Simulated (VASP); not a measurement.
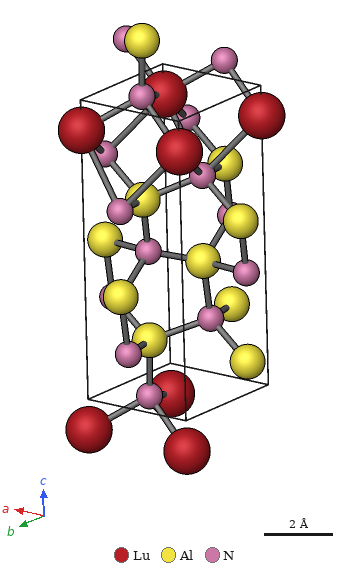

Solid LuAl₃N₄ (a generated structure, set up in P1), before the relaxation. The picture is a ball-and-stick view of the cell of the calculation, reduced to other axes, seen from a free direction. Lengths and directions refer to the drawn axes.

The run lets cell and atoms move.

All numbers below come from VASP 6.6.1, Kohn-Sham DFT of a periodic cell, PBE, VASP PAW PBE potentials, recommended.

Input file:
```
PREC = Normal
ENCUT = 520
EDIFF = 1E-5
ISMEAR = 0
SIGMA = 0.05
LREAL = Auto
LASPH = T
NELM = 80
ALGO = Fast
ISIF = 3
LWAVE = F
LCHARG = F
GGA = PE
IBRION = 2
NSW = 110
EDIFFG = -0.03
ISYM = 0
```

Command:
```bash
cat potpaw_PBE.64/Lu/POTCAR potpaw_PBE.64/Al/POTCAR potpaw_PBE.64/N/POTCAR > POTCAR
mpirun -np 1 vasp_std > vasp.out
```

The structure:
```
Lu Al N
1.0
     3.14641    0.01175   -0.02415
    -1.56303    2.72671    0.03665
    -0.07918    0.09306   10.64263
Lu Al N
1 3 4
Direct
  0.97237 0.97378 0.90377
  0.32965 0.66749 0.65070
  0.37247 0.67086 0.17613
  0.67643 0.36101 0.42617
  0.37472 0.66287 0.47331
  0.31937 0.64007 0.99906
  0.69188 0.31061 0.23662
  0.67074 0.34026 0.71415
```

What does the optimiser find from here?

Answer. The energy falls by 85.1 meV per atom in 32 geometry steps. Largest force component: 3.2 eV/Å at the start, 0.014 eV/Å at the end. The pressure goes from 4.12 to −0.27 GPa. The largest move relative to the cell is that of an Al atom, 0.15 Å along [−3 0 −1]. Largest moves by element: Al 0.15 Å, N 0.10 Å, Lu 0.10 Å. The drawn cell changes as follows: a 3.143 → 3.203 Å (+1.9 %), b 3.147 → 3.205 Å (+1.9 %), c 10.643 → 10.511 Å (−1.2 %), α 89.1° → 90.0°, β 88.7° → 90.0°, γ 60.4° → 60.0°; the volume changes by +2.2 %. Among the contacts that change: Al–N 1.726 → 1.953 Å, Al–N 2.030 → 1.878 Å, Lu–N 2.785 → 2.667 Å, Al–N 1.874 → 1.954 Å. Among the angles between lasting bonds that change: N–Al–N 99.5° → 108.5°, Al–N–Al 100.4° → 108.6°, N–Al–N 116.5° → 110.3°. The space group stays P1 (No. 1).

Step by step:

```csv
step,"E − E(0), meV/atom","largest force component, eV/Å","pressure, GPa","volume, Å³/atom"
0,0.00,3.2176,4.12,11.436
1,-37.74,2.0488,-1.31,11.918
2,-74.08,0.5558,-1.60,11.692
3,-74.06,0.5247,0.20,11.687
4,-80.25,0.3724,-0.29,11.723
5,-80.29,0.3614,-0.56,11.726
6,-82.36,0.2451,-0.67,11.674
7,-82.35,0.2702,0.17,11.664
8,-82.37,0.2584,0.34,11.668
9,-83.26,0.1319,-0.09,11.683
10,-83.30,0.2014,0.02,11.687
11,-83.92,0.1141,-0.27,11.699
12,-83.93,0.1331,-0.18,11.700
13,-84.33,0.0779,-0.07,11.685
15,-84.74,0.1164,-0.10,11.677
16,-84.90,0.0976,-0.32,11.691
17,-85.01,0.0620,-0.03,11.671
18,-85.02,0.0957,0.31,11.661
19,-85.02,0.0797,0.03,11.664
20,-85.02,0.0906,0.27,11.662
22,-85.08,0.0355,0.25,11.663
23,-85.09,0.0456,0.13,11.663
24,-85.12,0.0257,0.02,11.675
25,-85.12,0.0258,0.09,11.680
26,-85.11,0.0397,-0.25,11.690
27,-85.12,0.0356,-0.27,11.682
29,-85.13,0.0409,-0.09,11.680
30,-85.14,0.0341,-0.03,11.682
31,-85.14,0.0314,0.03,11.682
32,-85.15,0.0138,-0.27,11.685
```

After the run, drawn alike:

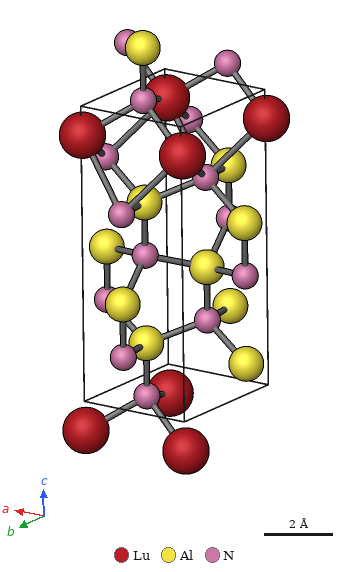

The PBE cell relaxation behind this (8 atoms in its input) took 28 min of wall time on one MPI rank of Intel Xeon Platinum 8488C (Sapphire Rapids). The host was shared, so the time is rough.

A closer look at the VASP input:

There is a warning in the output of the VASP run above:

```
You have a (more or less) 'small supercell' and for smaller cells
it is recommended to use the reciprocal-space projection scheme!
The real-space optimization is not efficient for small cells and it
is also less accurate ...
Therefore, set LREAL=.FALSE. in the INCAR file.
```

LREAL = Auto evaluates the projectors on a real-space grid. That approximation is meant to save time in large cells, and LREAL = .FALSE. avoids its error.

The run was repeated with this line in the INCAR, all else as before:

```
LREAL = .FALSE.
```

The warning no longer appears.

|  | first run | second run |
| --- | --- | --- |
| relaxed volume per atom (Å³) | 11.68 | 11.67 |
| relaxed length of the first cell vector (Å) | 3.205 | 3.204 |
| relaxed length of the second cell vector (Å) | 3.203 | 3.203 |
| relaxed length of the third cell vector (Å) | 10.511 | 10.504 |

Here the values hardly move, which could only be known by checking. The table's cell vectors are those of the input file, which needn't be the axes named or drawn above.

Both runs used VASP 6.6.1, the later one in a build with local bug fixes. The second took 16 min on one core of an Intel Xeon 6975P-C, on a shared host.
